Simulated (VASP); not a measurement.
**Geometry relaxation of In₄As₃N (part 2 of 3)**

The same run, continued: In₄As₃N (defect cell, 8 atoms in the cell); Kohn-Sham DFT of a periodic cell, PBE, VASP PAW PBE potentials, recommended, no spin polarisation (VASP 6.6.1); cutoff 450 eV, 4×4×4 k-mesh, methfessel-paxton of 0.1 eV. The structure derives from an entry of the Crystallography Open Database.

Geometry of the input (Å; fractional positions):
```
0.0000  -6.1883  0.0000
0.0000  0.0000  -6.1883
6.1883  0.0000  0.0000
In 0.5000  0.5000  0.0000
In 0.0000  0.5000  0.5000
In 0.5000  0.0000  0.5000
In 0.0000  0.0000  0.0000
N  0.2500  0.2500  0.2500
As 0.7500  0.2500  0.7500
As 0.2500  0.7500  0.7500
As 0.7500  0.7500  0.2500
```

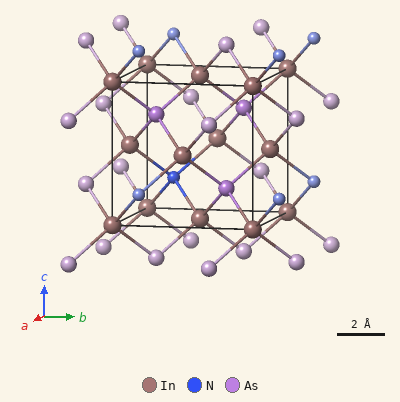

Figure 1. The starting structure (ball-and-stick view of the cell of the calculation, seen slightly off an axis; neighbours outside the cell are drawn fainter).

## Parts of OUTCAR, continued
```
   k-points           NKPTS =     10   k-points in BZ     NKDIM =     10   number of bands    NBANDS=     43
   number of dos      NEDOS =    301   number of ions     NIONS =      8
   total plane-waves  NPLWV =  32768
   dimension x,y,z NGX =    32 NGY =   32 NGZ =   32
   dimension x,y,z NGXF=    64 NGYF=   64 NGZF=   64
   ions per type =               4   1   3
   NGX,Y,Z   is equivalent  to a cutoff of   8.60,  8.60,  8.60 a.u.
   NGXF,Y,Z  is equivalent  to a cutoff of  17.19, 17.19, 17.19 a.u.
 SYSTEM =  unknown system
   PREC   = normal    normal or accurate (medium, high low for compatibility)
   ISTART =      0    job   : 0-new  1-cont  2-samecut
   ICHARG =      2    charge: 1-file 2-atom 10-const
   ISPIN  =      1    spin polarized calculation?
   LNONCOLLINEAR =      F non collinear calculations
   LSORBIT =      F    spin-orbit coupling
   LASPH  =      T    aspherical Exc in radial PAW
   ENCUT  =  450.0 eV  33.07 Ry    5.75 a.u.  10.70 10.70 10.70*2*pi/ulx,y,z
   NELM   =     80;   NELMIN=  2; NELMDL= -5     # of ELM steps
   EDIFF  = 0.1E-05   stopping-criterion for ELM
   LREAL  =      T    real-space projection
   EDIFFG = -.3E-01   stopping-criterion for IOM
   NSW    =     70    number of steps for IOM
   IBRION =      2    ionic relax: 0-MD 1-quasi-New 2-CG
   NFREE  =      1    steps in history (QN), initial steepest desc. (CG)
   ISIF   =      2    stress and relaxation
   ISYM   =      2    0-nonsym 1-usesym 2-fastsym
   POTIM  = 0.5000    time-step for ionic-motion
   TEBEG  =    0.0;   TEEND  =   0.0 temperature during run
   PSTRESS=    0.0 pullay stress
   NELECT =      72.0000    total number of electrons
   NUPDOWN=      -1.0000    fix difference up-down
   EMIN   =  10.00;   EMAX   =-10.00  energy-range for DOS
   EFERMI =   0.00;   METHOD = LEGACY
   ISMEAR =     1;   SIGMA  =   0.10  broadening in eV -4-tet -1-fermi 0-gaus
   EFERMI_NEDOS =   21; number of points for ismear=-14 and -15
   IALGO  =     38    algorithm
   IMIX   =      4    mixing-type and parameters
     AMIX     =   0.40;   BMIX     =  1.00
     AMIX_MAG =   1.60;   BMIX_MAG =  1.00
  volume/ion in A,a.u.               =      29.62       199.90
  Fermi-wavevector in a.u.,A,eV,Ry     =   1.100568  2.079772 16.480052  1.211250
  Thomas-Fermi vector in A             =   2.236981
   LORBIT       =      0    0 simple, 1 ext, 2 COOP (PROOUT), +10 PAW based schemes
   GGA     = PE    functional components
   LHFCALC =     F    Hartree Fock is set to
   AEXX    =    0.0000 exact exchange contribution
   IVDW    =     0    specifies the selected vdW correction
   LEPSILON=     F    determine dielectric tensor
   LRPA    =     F    only Hartree local field effects (RPA)
 conjugate gradient relaxation of ions
 non-spin polarized calculation
 Methfessel and Paxton  Order N= 1 SIGMA  =   0.10
  energy-cutoff  :      450.00
  volume of cell :      236.98
 maximum number of plane-waves:      5216
   NGX = 21   NGY = 21   NGZ = 21

--------------------------------------- Ionic step        1  -------------------------------------------

 number of electron      72.0000244 magnetization

 Free energy of the ion-electron system (eV)
  ---------------------------------------------------
  ext. energy  EPLUGINS =         0.00000000
  ---------------------------------------------------
  free energy    TOTEN  =       -31.22951993 eV

  energy without entropy =      -31.23035196  energy(sigma->0) =      -31.22979728

------------------------ aborting loop because EDIFF is reached ----------------------------------------

  FORCE on cell =-STRESS in cart. coord.  units (eV):
  Direction    XX          YY          ZZ          XY          YZ          ZX
  --------------------------------------------------------------------------------------
  -------------------------------------------------------------------------------------
  Total       -6.1053167     -6.1053167     -6.1053167      0.0000000     -0.0000000      0.0000000
  in kB      -41.2773947    -41.2773947    -41.2773947      0.0000000     -0.0000000      0.0000000
  external PRESSURE =     -41.2773947 kB  Pullay stress =       0.0000000 kB

 VOLUME and BASIS-vectors are now :
 -----------------------------------------------------------------------------
  energy-cutoff  :      450.00
  volume of cell :      236.98
      direct lattice vectors                 reciprocal lattice vectors
     0.000000000 -6.188264000  0.000000000     0.000000000 -0.161596209  0.000000000
     0.000000000  0.000000000 -6.188264000     0.000000000  0.000000000 -0.161596209
     6.188264000  0.000000000  0.000000000     0.161596209  0.000000000  0.000000000

 POSITION                                       TOTAL-FORCE (eV/Angst)
 -----------------------------------------------------------------------------------
      0.00000     -3.09413     -3.09413         0.912887      0.912887      0.912887
      3.09413      0.00000     -3.09413        -0.912887     -0.912887      0.912887
      3.09413     -3.09413      0.00000        -0.912887      0.912887     -0.912887
      0.00000      0.00000      0.00000         0.912887     -0.912887     -0.912887
      1.54707     -1.54707     -1.54707        -0.000000      0.000000     -0.000000
      4.64120     -4.64120     -1.54707        -0.000000      0.000000     -0.000000
      4.64120     -1.54707     -4.64120        -0.000000      0.000000      0.000000
      1.54707     -4.64120     -4.64120        -0.000000      0.000000      0.000000
 -----------------------------------------------------------------------------------
    total drift:                               -0.000000     -0.000000      0.000000

  FREE ENERGIE OF THE ION-ELECTRON SYSTEM (eV)
  ---------------------------------------------------
  free  energy   TOTEN  =       -31.2295199347 eV

  energy  without entropy=      -31.2303519640  energy(sigma->0) =      -31.22979728

--------------------------------------- Ionic step        2  -------------------------------------------

 number of electron      71.9999607 magnetization

------------------------ aborting loop because EDIFF is reached ----------------------------------------

  FORCE on cell =-STRESS in cart. coord.  units (eV):
  Direction    XX          YY          ZZ          XY          YZ          ZX
  --------------------------------------------------------------------------------------
  -------------------------------------------------------------------------------------
  Total       -7.4064117     -7.4064117     -7.4064117     -0.0000000      0.0000000     -0.0000000
  in kB      -50.0739597    -50.0739597    -50.0739597     -0.0000000      0.0000000     -0.0000000
  external PRESSURE =     -50.0739597 kB  Pullay stress =       0.0000000 kB

 VOLUME and BASIS-vectors are now :
 -----------------------------------------------------------------------------
  energy-cutoff  :      450.00
  volume of cell :      236.98
      direct lattice vectors                 reciprocal lattice vectors
     0.000000000 -6.188264000  0.000000000     0.000000000 -0.161596209  0.000000000
     0.000000000  0.000000000 -6.188264000     0.000000000  0.000000000 -0.161596209
     6.188264000  0.000000000  0.000000000     0.161596209  0.000000000  0.000000000

 POSITION                                       TOTAL-FORCE (eV/Angst)
 -----------------------------------------------------------------------------------
      0.04404     -3.05009     -3.05009         0.700150      0.700150      0.700150
      3.05009     -0.04404     -3.05009        -0.700150     -0.700150      0.700150
      3.05009     -3.05009     -0.04404        -0.700150      0.700150     -0.700150
      0.04404     -0.04404     -0.04404         0.700150     -0.700150     -0.700150
      1.54707     -1.54707     -1.54707         0.000000     -0.000000      0.000000
      4.64120     -4.64120     -1.54707         0.000000     -0.000000      0.000000
      4.64120     -1.54707     -4.64120         0.000000     -0.000000      0.000000
      1.54707     -4.64120     -4.64120         0.000000     -0.000000      0.000000
 -----------------------------------------------------------------------------------
    total drift:                                0.000000      0.000001      0.000001

  FREE ENERGIE OF THE ION-ELECTRON SYSTEM (eV)
  ---------------------------------------------------
  free  energy   TOTEN  =       -31.6599486000 eV

  energy  without entropy=      -31.6614706766  energy(sigma->0) =      -31.66045596

--------------------------------------- Ionic step        3  -------------------------------------------

 number of electron      71.9999770 magnetization

------------------------ aborting loop because EDIFF is reached ----------------------------------------

  FORCE on cell =-STRESS in cart. coord.  units (eV):
  Direction    XX          YY          ZZ          XY          YZ          ZX
  --------------------------------------------------------------------------------------
  -------------------------------------------------------------------------------------
  Total       -8.7163796     -8.7163796     -8.7163796      0.0000000     -0.0000000     -0.0000000
  in kB      -58.9305126    -58.9305126    -58.9305126      0.0000000     -0.0000000     -0.0000000
  external PRESSURE =     -58.9305126 kB  Pullay stress =       0.0000000 kB

 VOLUME and BASIS-vectors are now :
 -----------------------------------------------------------------------------
  energy-cutoff  :      450.00
  volume of cell :      236.98
      direct lattice vectors                 reciprocal lattice vectors
     0.000000000 -6.188264000  0.000000000     0.000000000 -0.161596209  0.000000000
     0.000000000  0.000000000 -6.188264000     0.000000000  0.000000000 -0.161596209
     6.188264000  0.000000000  0.000000000     0.161596209  0.000000000  0.000000000

 POSITION                                       TOTAL-FORCE (eV/Angst)
 -----------------------------------------------------------------------------------
      0.13101     -2.96312     -2.96312         0.196773      0.196773      0.196773
      2.96312     -0.13101     -2.96312        -0.196773     -0.196773      0.196773
      2.96312     -2.96312     -0.13101        -0.196773      0.196773     -0.196773
      0.13101     -0.13101     -0.13101         0.196773     -0.196773     -0.196773
      1.54707     -1.54707     -1.54707         0.000000      0.000000     -0.000000
      4.64120     -4.64120     -1.54707         0.000000      0.000000      0.000000
      4.64120     -1.54707     -4.64120         0.000000      0.000000     -0.000000
      1.54707     -4.64120     -4.64120         0.000000      0.000000     -0.000000
 -----------------------------------------------------------------------------------
    total drift:                               -0.000000      0.000000      0.000000

  FREE ENERGIE OF THE ION-ELECTRON SYSTEM (eV)
  ---------------------------------------------------
  free  energy   TOTEN  =       -32.1354041717 eV

  energy  without entropy=      -32.1376016641  energy(sigma->0) =      -32.13613667

--------------------------------------- Ionic step        4  -------------------------------------------

 number of electron      71.9999916 magnetization

------------------------ aborting loop because EDIFF is reached ----------------------------------------

  FORCE on cell =-STRESS in cart. coord.  units (eV):
  Direction    XX          YY          ZZ          XY          YZ          ZX
  --------------------------------------------------------------------------------------
  -------------------------------------------------------------------------------------
  Total       -8.8824059     -8.8824059     -8.8824059     -0.0000000     -0.0000000      0.0000000
  in kB      -60.0529988    -60.0529988    -60.0529988     -0.0000000     -0.0000000      0.0000000
  external PRESSURE =     -60.0529988 kB  Pullay stress =       0.0000000 kB

 VOLUME and BASIS-vectors are now :
 -----------------------------------------------------------------------------
  energy-cutoff  :      450.00
  volume of cell :      236.98
      direct lattice vectors                 reciprocal lattice vectors
     0.000000000 -6.188264000  0.000000000     0.000000000 -0.161596209  0.000000000
     0.000000000  0.000000000 -6.188264000     0.000000000  0.000000000 -0.161596209
     6.188264000  0.000000000  0.000000000     0.161596209  0.000000000  0.000000000

 POSITION                                       TOTAL-FORCE (eV/Angst)
 -----------------------------------------------------------------------------------
      0.16500     -2.92913     -2.92913        -0.042295     -0.042295     -0.042295
      2.92913     -0.16500     -2.92913         0.042295      0.042295     -0.042295
      2.92913     -2.92913     -0.16500         0.042295     -0.042295      0.042295
      0.16500     -0.16500     -0.16500        -0.042295      0.042295      0.042295
      1.54707     -1.54707     -1.54707        -0.000000      0.000000      0.000000
      4.64120     -4.64120     -1.54707         0.000000     -0.000000      0.000000
      4.64120     -1.54707     -4.64120         0.000000     -0.000000      0.000000
      1.54707     -4.64120     -4.64120        -0.000000      0.000000      0.000000
 -----------------------------------------------------------------------------------
    total drift:                               -0.000000      0.000001      0.000001

  FREE ENERGIE OF THE ION-ELECTRON SYSTEM (eV)
  ---------------------------------------------------
  free  energy   TOTEN  =       -32.1662349200 eV

  energy  without entropy=      -32.1692878586  energy(sigma->0) =      -32.16725257

--------------------------------------- Ionic step        5  -------------------------------------------

 number of electron      71.9999767 magnetization

 Free energy of the ion-electron system (eV)
  ---------------------------------------------------
  ext. energy  EPLUGINS =         0.00000000
  ---------------------------------------------------
  free energy    TOTEN  =       -32.16729087 eV

  energy without entropy =      -32.17055661  energy(sigma->0) =      -32.16837945
```

(Continued in part 3 of 3.)

Time and hardware: the PBE relaxation behind this (8 atoms in its input) needed 3.2 min on one MPI rank of Intel Xeon Platinum 8488C (Sapphire Rapids). Command: `mpirun -np 1 vasp_std > vasp.out`. The host was shared with other jobs, which can slow a run.

Refining the calculation:

The output of the VASP run above holds a warning:

```
You have a (more or less) 'small supercell' and for smaller cells
it is recommended to use the reciprocal-space projection scheme!
The real-space optimization is not efficient for small cells and it
is also less accurate ...
Therefore, set LREAL=.FALSE. in the INCAR file.
```

LREAL = Auto evaluates the projectors on a real-space grid. That approximation is meant to save time in large cells, and LREAL = .FALSE. avoids its error.

So the calculation was run again with this line in the INCAR, all else as before:

```
LREAL = .FALSE.
```

The warning no longer appears.

|  | first run | second run |
| --- | --- | --- |
| energy per atom, σ → 0 (eV) | -4.0210 | -4.0207 |

Here the values hardly move, which could only be known by checking.

Both runs used VASP 6.6.1, the later one in a build with local bug fixes. The second took 164 s on one core of an Intel Xeon 6975P-C, on a shared host.
